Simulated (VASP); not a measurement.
## Potential calculation, with input and output: Ge (part 2 of 2)

Continued. System: Ge (4 atoms in the cell). Method: Kohn-Sham DFT of a periodic cell, LDA, VASP PAW LDA potentials, recommended, no spin polarisation (VASP 6.6.1); cutoff 220 eV, 3×2×3 k-mesh, Gaussian smearing of 0.02 eV. The structure was built on a prototype by a generator; it need not be a known phase.

Geometry of the input (Å; fractional positions):
```
4.0394  0.0000  0.0000
0.0000  5.7125  0.0000
0.0000  0.0000  2.9673
Ge 0.0000  0.9605  0.0000
Ge 0.5000  0.4605  0.5000
Ge 0.0000  0.2895  0.5000
Ge 0.5000  0.7895  0.0000
```

Parts of OUTCAR, continued
```
 k-point     1 :       0.0000    0.0000    0.0000
  band No.  band energies     occupation
      1     -18.4331      2.00000
      2     -18.4041      2.00000
      3     -18.2406      2.00000
      4     -18.2313      2.00000
      5     -18.2245      2.00000
      6     -18.2071      2.00000
      7     -18.1776      2.00000
      8     -18.1434      2.00000
      9     -18.1029      2.00000
     10     -18.0562      2.00000
     11     -18.0349      2.00000
     12     -18.0314      2.00000
     13     -18.0301      2.00000
     14     -17.9862      2.00000
     15     -17.9843      2.00000
     16     -17.9513      2.00000
     17     -17.8826      2.00000
     18     -17.8709      2.00000
     19     -17.8561      2.00000
     20     -17.8489      2.00000
     21      -7.3341      2.00000
     22      -3.3894      2.00000
     23      -2.8513      2.00000
     24       2.1828      2.00000
     25       5.1809      2.00000
     26       5.5735      2.00000
     27       6.2397      2.00000
     28       6.6111      2.00000
     29       8.6673      0.00000
     30       9.4779      0.00000
     31      12.3459      0.00000
     32      12.7570      0.00000
     33      12.8780      0.00000

 k-point     2 :       0.3333    0.0000    0.0000
  band No.  band energies     occupation
      1     -18.4487      2.00000
      2     -18.4111      2.00000
      3     -18.4073      2.00000
      4     -18.3494      2.00000
      5     -18.2529      2.00000
      6     -18.2306      2.00000
      7     -18.1876      2.00000
      8     -18.1802      2.00000
      9     -18.1567      2.00000
     10     -18.0883      2.00000
     11     -18.0593      2.00000
     12     -18.0560      2.00000
     13     -18.0354      2.00000
     14     -17.9957      2.00000
     15     -17.9326      2.00000
     16     -17.9294      2.00000
     17     -17.9224      2.00000
     18     -17.9102      2.00000
     19     -17.8425      2.00000
     20     -17.7781      2.00000
     21      -6.4218      2.00000
     22      -4.0776      2.00000
     23      -2.3716      2.00000
     24       0.7167      2.00000
     25       1.0497      2.00000
     26       3.2808      2.00000
     27       9.5455      0.00000
     28      10.8216      0.00000
     29      11.6384      0.00000
     30      11.9916      0.00000
     31      12.2837      0.00000
     32      13.7224      0.00000
     33      14.0218      0.00000

 k-point     3 :       0.0000    0.5000    0.0000
  band No.  band energies     occupation
      1     -18.4398      2.00000
      2     -18.4398      2.00000
      3     -18.3005      2.00000
      4     -18.3005      2.00000
      5     -18.2531      2.00000
      6     -18.2531      2.00000
      7     -18.1489      2.00000
      8     -18.1489      2.00000
      9     -18.1438      2.00000
     10     -18.1438      2.00000
     11     -18.0707      2.00000
     12     -18.0707      2.00000
     13     -17.9992      2.00000
     14     -17.9992      2.00000
     15     -17.9627      2.00000
     16     -17.9627      2.00000
     17     -17.9025      2.00000
     18     -17.9025      2.00000
     19     -17.8735      2.00000
     20     -17.8735      2.00000
     21      -6.2595      2.00000
     22      -6.2595      2.00000
     23       1.5126      2.00000
     24       1.5126      2.00000
     25       3.2613      2.00000
     26       3.2613      2.00000
     27       7.0412      2.00000
     28       7.0412      2.00000
     29       9.7522      0.00000
     30       9.7522      0.00000
     31      13.4535      0.00000
     32      13.4542      0.00000
     33      13.6594      0.00000

 k-point     4 :       0.3333    0.5000    0.0000
  band No.  band energies     occupation
      1     -18.4067      2.00000
      2     -18.4067      2.00000
      3     -18.3887      2.00000
      4     -18.3887      2.00000
      5     -18.2502      2.00000
      6     -18.2502      2.00000
      7     -18.2450      2.00000
      8     -18.2450      2.00000
      9     -18.1164      2.00000
     10     -18.1164      2.00000
     11     -18.0537      2.00000
     12     -18.0537      2.00000
     13     -18.0160      2.00000
     14     -18.0160      2.00000
     15     -17.9134      2.00000
     16     -17.9134      2.00000
     17     -17.8916      2.00000
     18     -17.8916      2.00000
     19     -17.8175      2.00000
     20     -17.8175      2.00000
     21      -5.4981      2.00000
     22      -5.4981      2.00000
     23      -1.4839      2.00000
     24      -1.4839      2.00000
     25       4.2122      2.00000
     26       4.2122      2.00000
     27       9.0581      0.00000
     28       9.0581      0.00000
     29      10.3810      0.00000
     30      10.3810      0.00000
     31      11.8791      0.00000
     32      11.8791      0.00000
     33      15.0419      0.00000

 k-point     5 :       0.0000    0.0000    0.3333
  band No.  band energies     occupation
      1     -18.3561      2.00000
      2     -18.3447      2.00000
      3     -18.3139      2.00000
      4     -18.3016      2.00000
      5     -18.2630      2.00000
      6     -18.2239      2.00000
      7     -18.2175      2.00000
      8     -18.1862      2.00000
      9     -18.1636      2.00000
     10     -18.1388      2.00000
     11     -18.0715      2.00000
     12     -18.0548      2.00000
     13     -17.9791      2.00000
     14     -17.9766      2.00000
     15     -17.9482      2.00000
     16     -17.9261      2.00000
     17     -17.9156      2.00000
     18     -17.8735      2.00000
     19     -17.8735      2.00000
     20     -17.8614      2.00000
     21      -5.5308      2.00000
     22      -2.4050      2.00000
     23      -0.8925      2.00000
     24       2.0587      2.00000
     25       3.7323      2.00000
     26       4.6712      2.00000
     27       4.8594      2.00000
     28       5.7354      2.00000
     29       7.2979      2.00000
     30       8.2776      2.00000
     31       9.2865      0.00000
     32      11.3011      0.00000
     33      12.2626      0.00000

 k-point     6 :       0.3333    0.0000    0.3333
  band No.  band energies     occupation
      1     -18.3948      2.00000
      2     -18.3655      2.00000
      3     -18.3583      2.00000
      4     -18.3435      2.00000
      5     -18.2911      2.00000
      6     -18.2263      2.00000
      7     -18.1780      2.00000
      8     -18.1631      2.00000
      9     -18.1594      2.00000
     10     -18.0512      2.00000
     11     -18.0403      2.00000
     12     -18.0251      2.00000
     13     -18.0196      2.00000
     14     -17.9583      2.00000
     15     -17.9572      2.00000
     16     -17.9331      2.00000
     17     -17.8479      2.00000
     18     -17.8091      2.00000
     19     -17.7782      2.00000
     20     -17.7303      2.00000
     21      -4.6139      2.00000
     22      -2.2168      2.00000
     23      -1.4127      2.00000
     24       1.5767      2.00000
     25       2.6901      2.00000
     26       2.9051      2.00000
     27       4.3233      2.00000
     28       4.6981      2.00000
     29       7.3970      2.00000
     30       9.5123      0.00000
     31       9.6590      0.00000
     32      11.3122      0.00000
     33      12.7194      0.00000

 k-point     7 :       0.0000    0.5000    0.3333
  band No.  band energies     occupation
      1     -18.3124      2.00000
      2     -18.3124      2.00000
      3     -18.2762      2.00000
      4     -18.2762      2.00000
      5     -18.2192      2.00000
      6     -18.2192      2.00000
      7     -18.2142      2.00000
      8     -18.2142      2.00000
      9     -18.0946      2.00000
     10     -18.0946      2.00000
     11     -18.0722      2.00000
     12     -18.0722      2.00000
     13     -17.9508      2.00000
     14     -17.9508      2.00000
     15     -17.9214      2.00000
     16     -17.9214      2.00000
     17     -17.8947      2.00000
     18     -17.8947      2.00000
     19     -17.8749      2.00000
     20     -17.8749      2.00000
     21      -4.5260      2.00000
     22      -4.5260      2.00000
     23       1.4174      2.00000
     24       1.4174      2.00000
     25       4.3006      2.00000
     26       4.3006      2.00000
     27       4.5551      2.00000
     28       4.5551      2.00000
     29       8.7740      0.00000
     30       8.7740      0.00000
     31       9.5408      0.00000
     32       9.5408      0.00000
     33      12.7098      0.00000

 k-point     8 :       0.3333    0.5000    0.3333
  band No.  band energies     occupation
      1     -18.3962      2.00000
      2     -18.3962      2.00000
      3     -18.3819      2.00000
      4     -18.3819      2.00000
      5     -18.2315      2.00000
      6     -18.2315      2.00000
      7     -18.2026      2.00000
      8     -18.2026      2.00000
      9     -18.1054      2.00000
     10     -18.1054      2.00000
     11     -18.0542      2.00000
     12     -18.0542      2.00000
     13     -18.0259      2.00000
     14     -18.0259      2.00000
     15     -17.9653      2.00000
     16     -17.9653      2.00000
     17     -17.8459      2.00000
     18     -17.8459      2.00000
     19     -17.8210      2.00000
     20     -17.8210      2.00000
     21      -3.7372      2.00000
     22      -3.7372      2.00000
     23      -0.1037      2.00000
     24      -0.1037      2.00000
     25       2.9899      2.00000
     26       2.9899      2.00000
     27       5.0540      2.00000
     28       5.0540      2.00000
     29       8.6551      0.00000
     30       8.6552      0.00000
     31      11.0834      0.00000
     32      11.0834      0.00000
     33      13.3726      0.00000

------------------------ aborting loop because EDIFF is reached ----------------------------------------

  FORCE on cell =-STRESS in cart. coord.  units (eV):
  Direction    XX          YY          ZZ          XY          YZ          ZX
  --------------------------------------------------------------------------------------
  -------------------------------------------------------------------------------------
  Total      -16.8515878    -27.7876285    -35.1506709      0.0000000      0.0000000      0.0000000
  in kB     -394.3216272   -650.2213930   -822.5141705      0.0000000      0.0000000      0.0000000
  external PRESSURE =    -622.3523969 kB  Pullay stress =       0.0000000 kB

 VOLUME and BASIS-vectors are now :
 -----------------------------------------------------------------------------
  energy-cutoff  :      220.00
  volume of cell :       68.47
      direct lattice vectors                 reciprocal lattice vectors
     4.039360329  0.000000000  0.000000000     0.247563950  0.000000000  0.000000000
     0.000000000  5.712518160  0.000000000     0.000000000  0.175054148  0.000000000
     0.000000000  0.000000000  2.967294302     0.000000000  0.000000000  0.337007354

 POSITION                                       TOTAL-FORCE (eV/Angst)
 -----------------------------------------------------------------------------------
      0.00000      5.48686      0.00000         0.000000      0.154804     -0.000000
      2.01968      2.63060      1.48365        -0.000000      0.154804     -0.000000
      0.00000      1.65379      1.48365        -0.000000     -0.154804      0.000000
      2.01968      4.51004      0.00000        -0.000000     -0.154804      0.000000
 -----------------------------------------------------------------------------------
    total drift:                               -0.000000      0.000000     -0.000000

  FREE ENERGIE OF THE ION-ELECTRON SYSTEM (eV)
  ---------------------------------------------------
  free  energy   TOTEN  =       -16.6309274714 eV

  energy  without entropy=      -16.6309274714  energy(sigma->0) =      -16.63092747
```

CONTCAR
```
Ge
   1.00000000000000
     4.0393603285999999    0.0000000000000000    0.0000000000000000
     0.0000000000000000    5.7125181600000001    0.0000000000000000
     0.0000000000000000    0.0000000000000000    2.9672943023000000
  Ge
     4
Direct
     0.0000000000000000    0.9604980710648974    0.0000000000000000
     0.5000000000000000    0.4604980710648974    0.5000000000000000
     0.0000000000000000    0.2895019289351026    0.5000000000000000
     0.5000000000000000    0.7895019289351026    0.0000000000000000

  0.00000000E+00  0.00000000E+00  0.00000000E+00
  0.00000000E+00  0.00000000E+00  0.00000000E+00
  0.00000000E+00  0.00000000E+00  0.00000000E+00
  0.00000000E+00  0.00000000E+00  0.00000000E+00
```

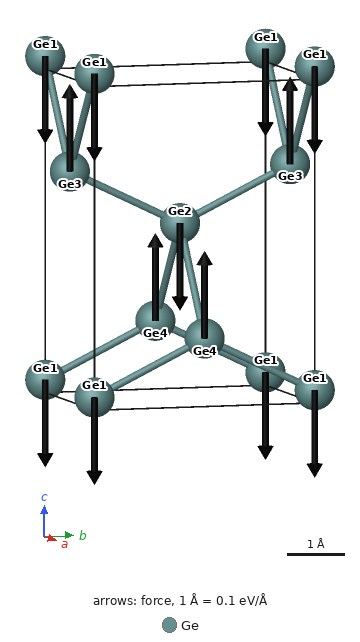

Forces on the atoms as black arrows (ball-and-stick view of the cell of the calculation, set on other vectors, seen slightly off an axis; atoms are numbered from 1 in the order of the input). The largest act on all 4 Ge atoms (0.15 eV/Å). 

Key numbers

- outcome: converged
- space group (tolerance 0.01 Å): Imma (74)
- electrons treated: 56
- free energy: −16.6309 eV
- Fermi energy of the self-consistent step: 8.397 eV
- gap on the k-point mesh: none (metallic)
- pressure: −62.24 GPa
- largest force (length of the vector): 0.155 eV/Å
- hardware: 1 thread of Intel Xeon (Granite Rapids), 64 GiB of memory available, shared host
- wall time: 3.4 s
- peak memory: 0.11 GiB

Remarks

The k-point mesh may be coarse for a cell of this size, so the results may not be converged.

Follow-up:

A setting needs another look in the VASP run above. ENCUT = 220 eV lies below the default cutoff (ENMAX) of the Ge_d potential. An incomplete basis shows most in the stress, where it acts as a false pressure (Pulay stress), and so also in a relaxed cell. The usual choice for stresses is about 1.3 times the largest ENMAX.

So the calculation was run again with this line in the INCAR, and nothing else changed:

```
ENCUT = 410
```

|  | first run | second run |
| --- | --- | --- |
| pressure (GPa) | -62.24 | 26.10 |
| largest force on an atom (eV/Å) | 0.155 | 0.017 |

With the change the pressure rises by 88.34 GPa and the largest force falls by 0.138 eV/Å. As far as this setting goes, the second run's values are the better ones. The other settings and the input cell are as before, and weren't tested.

Both runs used VASP 6.6.1, the later one in a build with local bug fixes that don't change this comparison. The second took 11 s on one core of an Intel Xeon Platinum 8375C, on a shared host.

Command line:

```sh
cat potpaw_LDA.64/Ge_d/POTCAR > POTCAR
mpirun -np 1 vasp_std > vasp.out
```
